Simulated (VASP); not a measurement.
## Geometry relaxation, with input and output: AlN (part 3 of 3)

AlN (P6₃mc, 4 atoms in the cell); Kohn-Sham DFT of a periodic cell, PBE, VASP PAW PBE potentials, recommended, no spin polarisation (VASP 6.6.1); cutoff 200 eV, 12×12×6 k-mesh, Gaussian smearing of 0.02 eV. The structure derives from an entry of the Crystallography Open Database.

Geometry of the input (Å; fractional positions):
```
3.1130  0.0000  0.0000
-1.5565  2.6959  0.0000
0.0000  0.0000  4.9810
Al 0.3333  0.6667  0.0000
Al 0.6667  0.3333  0.5000
N  0.3333  0.6667  0.3800
N  0.6667  0.3333  0.8800
```

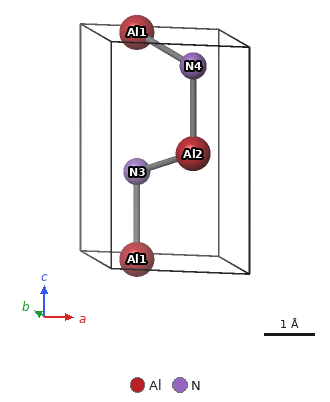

Figure 1. The geometry at step 10, counting from 0 (ball-and-stick view of the cell of the calculation, seen slightly off an axis; atoms are numbered from 1 in the order of the input).

**Parts of OUTCAR, continued**
```
  FREE ENERGIE OF THE ION-ELECTRON SYSTEM (eV)
  ---------------------------------------------------
  free  energy   TOTEN  =       -31.9167724872 eV

  energy  without entropy=      -31.9167724872  energy(sigma->0) =      -31.91677249

[... ionic steps 4 to 18 ...]

--------------------------------------- Ionic step       19  -------------------------------------------

 number of electron      15.9999999 magnetization

------------------------ aborting loop because EDIFF is reached ----------------------------------------

  FORCE on cell =-STRESS in cart. coord.  units (eV):
  Direction    XX          YY          ZZ          XY          YZ          ZX
  --------------------------------------------------------------------------------------
  -------------------------------------------------------------------------------------
  Total       -0.0038725     -0.0038725     -0.0054139      0.0000000      0.0000000      0.0000000
  in kB       -0.1812095     -0.1812095     -0.2533352      0.0000000      0.0000000      0.0000000
  external PRESSURE =      -0.2052514 kB  Pullay stress =       0.0000000 kB

 VOLUME and BASIS-vectors are now :
 -----------------------------------------------------------------------------
  energy-cutoff  :      200.00
  volume of cell :       34.24
      direct lattice vectors                 reciprocal lattice vectors
     2.927332701 -0.000000000  0.000000000     0.341607908  0.197227418  0.000000000
    -1.463666350  2.535144482  0.000000000     0.000000000  0.394454836  0.000000000
    -0.000000000 -0.000000000  4.613695801    -0.000000000 -0.000000000  0.216745976

 POSITION                                       TOTAL-FORCE (eV/Angst)
 -----------------------------------------------------------------------------------
     -0.00000      1.69010      4.59674        -0.000000      0.000000     -0.002015
      1.46367      0.84505      2.28989         0.000000      0.000000     -0.002015
     -0.00000      1.69010      1.77016         0.000000      0.000000      0.002015
      1.46367      0.84505      4.07701        -0.000000     -0.000000      0.002015
 -----------------------------------------------------------------------------------
    total drift:                               -0.000009      0.000001     -0.001630

  FREE ENERGIE OF THE ION-ELECTRON SYSTEM (eV)
  ---------------------------------------------------
  free  energy   TOTEN  =       -32.0138726023 eV

  energy  without entropy=      -32.0138726023  energy(sigma->0) =      -32.01387260

--------------------------------------- Ionic step       20  -------------------------------------------

 number of electron      15.9999999 magnetization

------------------------ aborting loop because EDIFF is reached ----------------------------------------

  FORCE on cell =-STRESS in cart. coord.  units (eV):
  Direction    XX          YY          ZZ          XY          YZ          ZX
  --------------------------------------------------------------------------------------
  -------------------------------------------------------------------------------------
  Total       -0.0053960     -0.0053960     -0.0090947      0.0000000      0.0000000     -0.0000000
  in kB       -0.2524940     -0.2524940     -0.4255625      0.0000000      0.0000000     -0.0000000
  external PRESSURE =      -0.3101835 kB  Pullay stress =       0.0000000 kB

 VOLUME and BASIS-vectors are now :
 -----------------------------------------------------------------------------
  energy-cutoff  :      200.00
  volume of cell :       34.24
      direct lattice vectors                 reciprocal lattice vectors
     2.927376422 -0.000000000  0.000000000     0.341602806  0.197224472  0.000000000
    -1.463688211  2.535182347  0.000000000     0.000000000  0.394448944  0.000000000
    -0.000000000 -0.000000000  4.613677188    -0.000000000 -0.000000000  0.216746851

 POSITION                                       TOTAL-FORCE (eV/Angst)
 -----------------------------------------------------------------------------------
     -0.00000      1.69012      4.59669        -0.000000      0.000000     -0.001089
      1.46369      0.84506      2.28985        -0.000000     -0.000000     -0.001089
     -0.00000      1.69012      1.77018         0.000000     -0.000000      0.001089
      1.46369      0.84506      4.07702         0.000000      0.000000      0.001089
 -----------------------------------------------------------------------------------
    total drift:                               -0.000009      0.000001     -0.001699

  FREE ENERGIE OF THE ION-ELECTRON SYSTEM (eV)
  ---------------------------------------------------
  free  energy   TOTEN  =       -32.0138726869 eV

  energy  without entropy=      -32.0138726869  energy(sigma->0) =      -32.01387269

--------------------------------------- Ionic step       21  -------------------------------------------

 number of electron      15.9999999 magnetization

 Free energy of the ion-electron system (eV)
  ---------------------------------------------------
  ext. energy  EPLUGINS =         0.00000000
  ---------------------------------------------------
  free energy    TOTEN  =       -32.01387314 eV

  energy without entropy =      -32.01387314  energy(sigma->0) =      -32.01387314

 E-fermi :   8.5853     XC(G=0): -11.8324

 val. band max:        8.4117125530   @ k =   0.0833   0.0000   0.0000
 cond. band min:      13.5264924359   @ k =   0.3333   0.3333   0.0000
 fundamental gap:      5.1147798829
 Fermi energy:         8.5853269351

 k-point     1 :       0.0000    0.0000    0.0000
  band No.  band energies     occupation
      1      -8.5285      2.00000
      2      -5.7317      2.00000
      3       1.4071      2.00000
      4       7.1611      2.00000
      5       7.1611      2.00000
      6       7.9180      2.00000
      7       7.9181      2.00000
      8       8.3644      2.00000
      9      14.0062      0.00000
     10      16.5030      0.00000
     11      20.7363      0.00000
     12      20.7363      0.00000

 k-point     2 :       0.0833    0.0000    0.0000
  band No.  band energies     occupation
      1      -8.4171      2.00000
      2      -5.6696      2.00000
      3       1.5417      2.00000
      4       6.8093      2.00000
      5       7.0824      2.00000
      6       7.6147      2.00000
      7       8.0231      2.00000
      8       8.4117      2.00000
      9      14.4512      0.00000
     10      16.9024      0.00000
     11      19.9451      0.00000
     12      20.5520      0.00000

 k-point     3 :       0.1667    0.0000    0.0000
  band No.  band energies     occupation
      1      -8.1047      2.00000
      2      -5.5056      2.00000
      3       1.9040      2.00000
      4       5.6860      2.00000
      5       6.6671      2.00000
      6       6.8626      2.00000
      7       7.9589      2.00000
      8       8.2346      2.00000
      9      15.3115      0.00000
     10      17.5337      0.00000
     11      18.6247      0.00000
     12      19.6376      0.00000

 k-point     4 :       0.2500    0.0000    0.0000
  band No.  band energies     occupation
      1      -7.6145      2.00000
      2      -5.2916      2.00000
      3       2.4516      2.00000
      4       4.3670      2.00000
      5       5.6038      2.00000
      6       6.4739      2.00000
      7       7.8069      2.00000
      8       7.9005      2.00000
      9      15.7836      0.00000
     10      16.8527      0.00000
     11      17.7916      0.00000
     12      20.2153      0.00000

 k-point     5 :       0.3333    0.0000    0.0000
  band No.  band energies     occupation
      1      -7.0051      2.00000
      2      -5.1213      2.00000
      3       3.0541      2.00000
      4       3.3344      2.00000
      5       4.7054      2.00000
      6       6.1720      2.00000
      7       7.3723      2.00000
      8       7.6689      2.00000
      9      15.3756      0.00000
     10      15.7612      0.00000
     11      17.9541      0.00000
     12      20.3880      0.00000

 [... the levels of 18 k-points are left out ...]

 k-point    24 :       0.3333    0.0000    0.1667
  band No.  band energies     occupation
      1      -6.8983      2.00000
      2      -5.2706      2.00000
      3       2.6941      2.00000
      4       3.8749      2.00000
      5       4.6482      2.00000
      6       6.2900      2.00000
      7       7.4960      2.00000
      8       7.6136      2.00000
      9      14.9603      0.00000
     10      15.7927      0.00000
     11      18.5097      0.00000
     12      20.1430      0.00000

 [... further k-points ...]

------------------------ aborting loop because EDIFF is reached ----------------------------------------

  FORCE on cell =-STRESS in cart. coord.  units (eV):
  Direction    XX          YY          ZZ          XY          YZ          ZX
  --------------------------------------------------------------------------------------
  -------------------------------------------------------------------------------------
  Total        0.0016695      0.0016695     -0.0053534      0.0000000      0.0000000      0.0000000
  in kB        0.0781261      0.0781261     -0.2505159      0.0000000      0.0000000      0.0000000
  external PRESSURE =      -0.0314212 kB  Pullay stress =       0.0000000 kB

 VOLUME and BASIS-vectors are now :
 -----------------------------------------------------------------------------
  energy-cutoff  :      200.00
  volume of cell :       34.24
      direct lattice vectors                 reciprocal lattice vectors
     2.927352388 -0.000000000  0.000000000     0.341605611  0.197226091  0.000000000
    -1.463676194  2.535161532  0.000000000     0.000000000  0.394452183  0.000000000
     0.000000000 -0.000000000  4.613442316    -0.000000000 -0.000000000  0.216757885

 POSITION                                       TOTAL-FORCE (eV/Angst)
 -----------------------------------------------------------------------------------
     -0.00000      1.69011      4.59639        -0.000000      0.000000      0.000411
      1.46368      0.84505      2.28967        -0.000000     -0.000000      0.000411
     -0.00000      1.69011      1.77016        -0.000000      0.000000     -0.000411
      1.46368      0.84505      4.07688         0.000000     -0.000000     -0.000411
 -----------------------------------------------------------------------------------
    total drift:                               -0.000009      0.000001     -0.001717

  FREE ENERGIE OF THE ION-ELECTRON SYSTEM (eV)
  ---------------------------------------------------
  free  energy   TOTEN  =       -32.0138731363 eV

  energy  without entropy=      -32.0138731363  energy(sigma->0) =      -32.01387314

 reached required accuracy - stopping structural energy minimisation
```

**CONTCAR**
```
AlN
   1.00000000000000
     2.9273523882825185   -0.0000000000000000    0.0000000000000000
    -1.4636761941412593    2.5351615324550667    0.0000000000000000
     0.0000000000000000   -0.0000000000000000    4.6134423161365197
  Al              N
     2     2
Direct
     0.3333333300000021    0.6666666699999979    0.9963044101638372
     0.6666666699999979    0.3333333300000021    0.4963044101638371
     0.3333333300000021    0.6666666699999979    0.3836955898361655
     0.6666666699999979    0.3333333300000021    0.8836955898361654

  0.00000000E+00  0.00000000E+00  0.00000000E+00
  0.00000000E+00  0.00000000E+00  0.00000000E+00
  0.00000000E+00  0.00000000E+00  0.00000000E+00
  0.00000000E+00  0.00000000E+00  0.00000000E+00
```

**Trajectory as extended XYZ (Å, eV, eV/Å), 19 of the 21 frames kept, from step=0 to step=20**
```
4
Lattice="3.1130 0.0000 0.0000 -1.5565 2.6959 0.0000 0.0000 0.0000 4.9810" Properties=species:S:1:pos:R:3:forces:R:3 step=0 energy=-30.15530
Al    0.0000    1.7973    0.0000    0.0000   0.0000  -0.1652
Al    1.5565    0.8986    2.4905    0.0000   0.0000  -0.1652
N     0.0000    1.7973    1.8928    0.0000   0.0000   0.1652
N     1.5565    0.8986    4.3833    0.0000   0.0000   0.1652
4
Lattice="2.4331 0.0000 0.0000 -1.2165 2.1071 0.0000 0.0000 0.0000 3.9257" Properties=species:S:1:pos:R:3:forces:R:3 step=1 energy=-14.60684
Al    0.0000    1.4047    3.9194    0.0000   0.0000   0.3469
Al    1.2165    0.7024    1.9566    0.0000   0.0000   0.3469
N     0.0000    1.4047    1.4980    0.0000   0.0000  -0.3469
N     1.2165    0.7024    3.4609    0.0000   0.0000  -0.3469
4
Lattice="2.9529 0.0000 0.0000 -1.4764 2.5573 0.0000 0.0000 0.0000 4.7325" Properties=species:S:1:pos:R:3:forces:R:3 step=2 energy=-31.91677
Al    0.0000    1.7048    4.7322    0.0000   0.0000  -0.2545
Al    1.4764    0.8524    2.3660    0.0000   0.0000  -0.2545
N     0.0000    1.7048    1.7986    0.0000   0.0000   0.2545
N     1.4764    0.8524    4.1648    0.0000   0.0000   0.2545
4
Lattice="2.9247 0.0000 0.0000 -1.4623 2.5329 0.0000 0.0000 0.0000 4.6887" Properties=species:S:1:pos:R:3:forces:R:3 step=3 energy=-31.99432
Al    0.0000    1.6886    4.6882    0.0000   0.0000  -0.2568
Al    1.4623    0.8443    2.3438    0.0000   0.0000  -0.2568
N     0.0000    1.6886    1.7823    0.0000   0.0000   0.2568
N     1.4623    0.8443    4.1266    0.0000   0.0000   0.2568
4
Lattice="2.9116 0.0000 0.0000 -1.4558 2.5215 0.0000 0.0000 0.0000 4.6683" Properties=species:S:1:pos:R:3:forces:R:3 step=4 energy=-32.00308
Al    0.0000    1.6810    4.6676    0.0000   0.0000  -0.2572
Al    1.4558    0.8405    2.3335    0.0000   0.0000  -0.2572
N     0.0000    1.6810    1.7747    0.0000   0.0000   0.2572
N     1.4558    0.8405    4.1088    0.0000   0.0000   0.2572
4
Lattice="2.9196 0.0000 0.0000 -1.4598 2.5284 0.0000 -0.0000 0.0000 4.6587" Properties=species:S:1:pos:R:3:forces:R:3 step=6 energy=-32.00873
Al    0.0000    1.6856    4.6476    0.0000   0.0000   0.0900
Al    1.4598    0.8428    2.3182    0.0000   0.0000   0.0900
N     0.0000    1.6856    1.7814    0.0000   0.0000  -0.0900
N     1.4598    0.8428    4.1108    0.0000   0.0000  -0.0900
4
Lattice="2.9198 0.0000 0.0000 -1.4599 2.5286 0.0000 -0.0000 0.0000 4.6578" Properties=species:S:1:pos:R:3:forces:R:3 step=7 energy=-32.00875
Al    0.0000    1.6857    4.6461    0.0000   0.0000   0.1091
Al    1.4599    0.8429    2.3172    0.0000   0.0000   0.1091
N     0.0000    1.6857    1.7817    0.0000   0.0000  -0.1091
N     1.4599    0.8429    4.1106    0.0000   0.0000  -0.1091
4
Lattice="2.9226 -0.0000 0.0000 -1.4613 2.5310 0.0000 -0.0000 -0.0000 4.6253" Properties=species:S:1:pos:R:3:forces:R:3 step=8 energy=-32.01331
Al    0.0000    1.6873    4.6116    0.0000   0.0000  -0.0293
Al    1.4613    0.8437    2.2989    0.0000   0.0000  -0.0293
N     0.0000    1.6873    1.7713    0.0000   0.0000   0.0293
N     1.4613    0.8437    4.0839    0.0000   0.0000   0.0293
4
Lattice="2.9229 -0.0000 0.0000 -1.4615 2.5313 0.0000 -0.0000 -0.0000 4.6212" Properties=species:S:1:pos:R:3:forces:R:3 step=9 energy=-32.01337
Al    0.0000    1.6875    4.6073    0.0000   0.0000  -0.0472
Al    1.4615    0.8438    2.2967    0.0000   0.0000  -0.0472
N     0.0000    1.6875    1.7700    0.0000   0.0000   0.0472
N     1.4615    0.8438    4.0806    0.0000   0.0000   0.0472
4
Lattice="2.9260 -0.0000 0.0000 -1.4630 2.5340 0.0000 -0.0000 -0.0000 4.6180" Properties=species:S:1:pos:R:3:forces:R:3 step=10 energy=-32.01373
Al    0.0000    1.6893    4.6028    0.0000   0.0000  -0.0426
Al    1.4630    0.8447    2.2939    0.0000   0.0000  -0.0426
N     0.0000    1.6893    1.7700    0.0000   0.0000   0.0426
N     1.4630    0.8447    4.0790    0.0000   0.0000   0.0426
4
Lattice="2.9273 -0.0000 0.0000 -1.4636 2.5351 0.0000 -0.0000 -0.0000 4.6166" Properties=species:S:1:pos:R:3:forces:R:3 step=11 energy=-32.01376
Al    0.0000    1.6901    4.6010    0.0000   0.0000  -0.0407
Al    1.4636    0.8450    2.2927    0.0000   0.0000  -0.0407
N     0.0000    1.6901    1.7700    0.0000   0.0000   0.0407
N     1.4636    0.8450    4.0783    0.0000   0.0000   0.0407
4
Lattice="2.9272 -0.0000 0.0000 -1.4636 2.5350 0.0000 -0.0000 -0.0000 4.6156" Properties=species:S:1:pos:R:3:forces:R:3 step=12 energy=-32.01385
Al    0.0000    1.6900    4.5987    0.0000   0.0000   0.0113
Al    1.4636    0.8450    2.2909    0.0000   0.0000   0.0113
N     0.0000    1.6900    1.7709    0.0000   0.0000  -0.0113
N     1.4636    0.8450    4.0787    0.0000   0.0000  -0.0113
4
Lattice="2.9272 -0.0000 0.0000 -1.4636 2.5351 0.0000 -0.0000 -0.0000 4.6158" Properties=species:S:1:pos:R:3:forces:R:3 step=13 energy=-32.01386
Al    0.0000    1.6900    4.5990    0.0000   0.0000   0.0032
Al    1.4636    0.8450    2.2911    0.0000   0.0000   0.0032
N     0.0000    1.6900    1.7708    0.0000   0.0000  -0.0032
N     1.4636    0.8450    4.0786    0.0000   0.0000  -0.0032
4
Lattice="2.9269 -0.0000 0.0000 -1.4635 2.5348 0.0000 -0.0000 -0.0000 4.6140" Properties=species:S:1:pos:R:3:forces:R:3 step=14 energy=-32.01387
Al    0.0000    1.6899    4.5971    0.0000   0.0000  -0.0003
Al    1.4635    0.8449    2.2901    0.0000   0.0000  -0.0003
N     0.0000    1.6899    1.7702    0.0000   0.0000   0.0003
N     1.4635    0.8449    4.0771    0.0000   0.0000   0.0003
4
Lattice="2.9272 -0.0000 0.0000 -1.4636 2.5350 0.0000 -0.0000 -0.0000 4.6138" Properties=species:S:1:pos:R:3:forces:R:3 step=16 energy=-32.01387
Al    0.0000    1.6900    4.5969    0.0000   0.0000  -0.0044
Al    1.4636    0.8450    2.2900    0.0000   0.0000  -0.0044
N     0.0000    1.6900    1.7701    0.0000   0.0000   0.0044
N     1.4636    0.8450    4.0770    0.0000   0.0000   0.0044
4
Lattice="2.9272 -0.0000 0.0000 -1.4636 2.5350 0.0000 -0.0000 -0.0000 4.6137" Properties=species:S:1:pos:R:3:forces:R:3 step=17 energy=-32.01387
Al    0.0000    1.6900    4.5969    0.0000   0.0000  -0.0045
Al    1.4636    0.8450    2.2900    0.0000   0.0000  -0.0045
N     0.0000    1.6900    1.7701    0.0000   0.0000   0.0045
N     1.4636    0.8450    4.0770    0.0000   0.0000   0.0045
4
Lattice="2.9273 -0.0000 0.0000 -1.4637 2.5351 0.0000 -0.0000 -0.0000 4.6137" Properties=species:S:1:pos:R:3:forces:R:3 step=18 energy=-32.01387
Al    0.0000    1.6901    4.5967    0.0000   0.0000  -0.0020
Al    1.4637    0.8450    2.2899    0.0000   0.0000  -0.0020
N     0.0000    1.6901    1.7702    0.0000   0.0000   0.0020
N     1.4637    0.8450    4.0770    0.0000   0.0000   0.0020
4
Lattice="2.9274 -0.0000 0.0000 -1.4637 2.5352 0.0000 -0.0000 -0.0000 4.6137" Properties=species:S:1:pos:R:3:forces:R:3 step=19 energy=-32.01387
Al    0.0000    1.6901    4.5967    0.0000   0.0000  -0.0011
Al    1.4637    0.8451    2.2899    0.0000   0.0000  -0.0011
N     0.0000    1.6901    1.7702    0.0000   0.0000   0.0011
N     1.4637    0.8451    4.0770    0.0000   0.0000   0.0011
4
Lattice="2.9274 -0.0000 0.0000 -1.4637 2.5352 0.0000 0.0000 -0.0000 4.6134" Properties=species:S:1:pos:R:3:forces:R:3 step=20 energy=-32.01387
Al    0.0000    1.6901    4.5964    0.0000   0.0000   0.0004
Al    1.4637    0.8451    2.2897    0.0000   0.0000   0.0004
N     0.0000    1.6901    1.7702    0.0000   0.0000  -0.0004
N     1.4637    0.8451    4.0769    0.0000   0.0000  -0.0004
```

**Key numbers**

```json
{"quantity": "outcome", "value": "converged"}
{"quantity": "space group (tolerance 0.01 Å)", "value": "P6₃mc (186)"}
{"quantity": "electrons treated", "value": "16"}
{"quantity": "free energy", "value": "−32.0139 eV"}
{"quantity": "Fermi energy", "value": "8.585 eV"}
{"quantity": "gap on the k-point mesh", "value": "5.11 eV"}
{"quantity": "pressure", "value": "0.00 GPa"}
{"quantity": "final volume", "value": "34.24 Å³"}
{"quantity": "largest force (length of the vector) at the end", "value": "under 0.001 eV/Å"}
{"quantity": "final cell", "value": "a = 2.927 Å, b = 2.927 Å, c = 4.613 Å, α = 90.00°, β = 90.00°, γ = 120.00°"}
{"quantity": "wall time", "value": "64 s"}
{"quantity": "peak memory", "value": "0.12 GiB"}
```

**Notes**

The volume changed by more than 5 % on the plane waves of the start, so the result carries a basis error; a second relaxation from the end is advised.

Hardware: one MPI rank of Intel Xeon Platinum 8488C (Sapphire Rapids). The host was shared with other jobs.

Checking the settings:

There is a fault in the input of the VASP run above. ENCUT = 200 eV lies below the default cutoff (ENMAX) of the N potential. An incomplete basis shows most in the stress, where it acts as a false pressure (Pulay stress), and so also in a relaxed cell. The usual choice for stresses is about 1.3 times the largest ENMAX.

So the calculation was run again with this line in the INCAR, all else as before:

```
ENCUT = 520
```

|  | first run | second run |
| --- | --- | --- |
| relaxed volume per atom (Å³) | 8.56 | 10.63 |
| relaxed length of the first cell vector (Å) | 2.927 | 3.129 |
| relaxed length of the third cell vector (Å) | 4.613 | 5.016 |
| gap on the k mesh (eV) | 5.11 | 4.06 |

With the change the relaxed volume per atom grows by 2.07 Å³ (24 %) and the gap falls by 1.05 eV. As far as this setting goes, the second run's values are the better ones. The other settings and the input cell are as before, and weren't tested.

Both runs used VASP 6.6.1, the later one in a build with local bug fixes that don't change this comparison. The second took 60 s on one core of an Intel Xeon 6975P-C, on a shared host.

Launch command:

```sh
cat potpaw_PBE.64/Al/POTCAR potpaw_PBE.64/N/POTCAR > POTCAR
mpirun -np 1 vasp_std > vasp.out
```
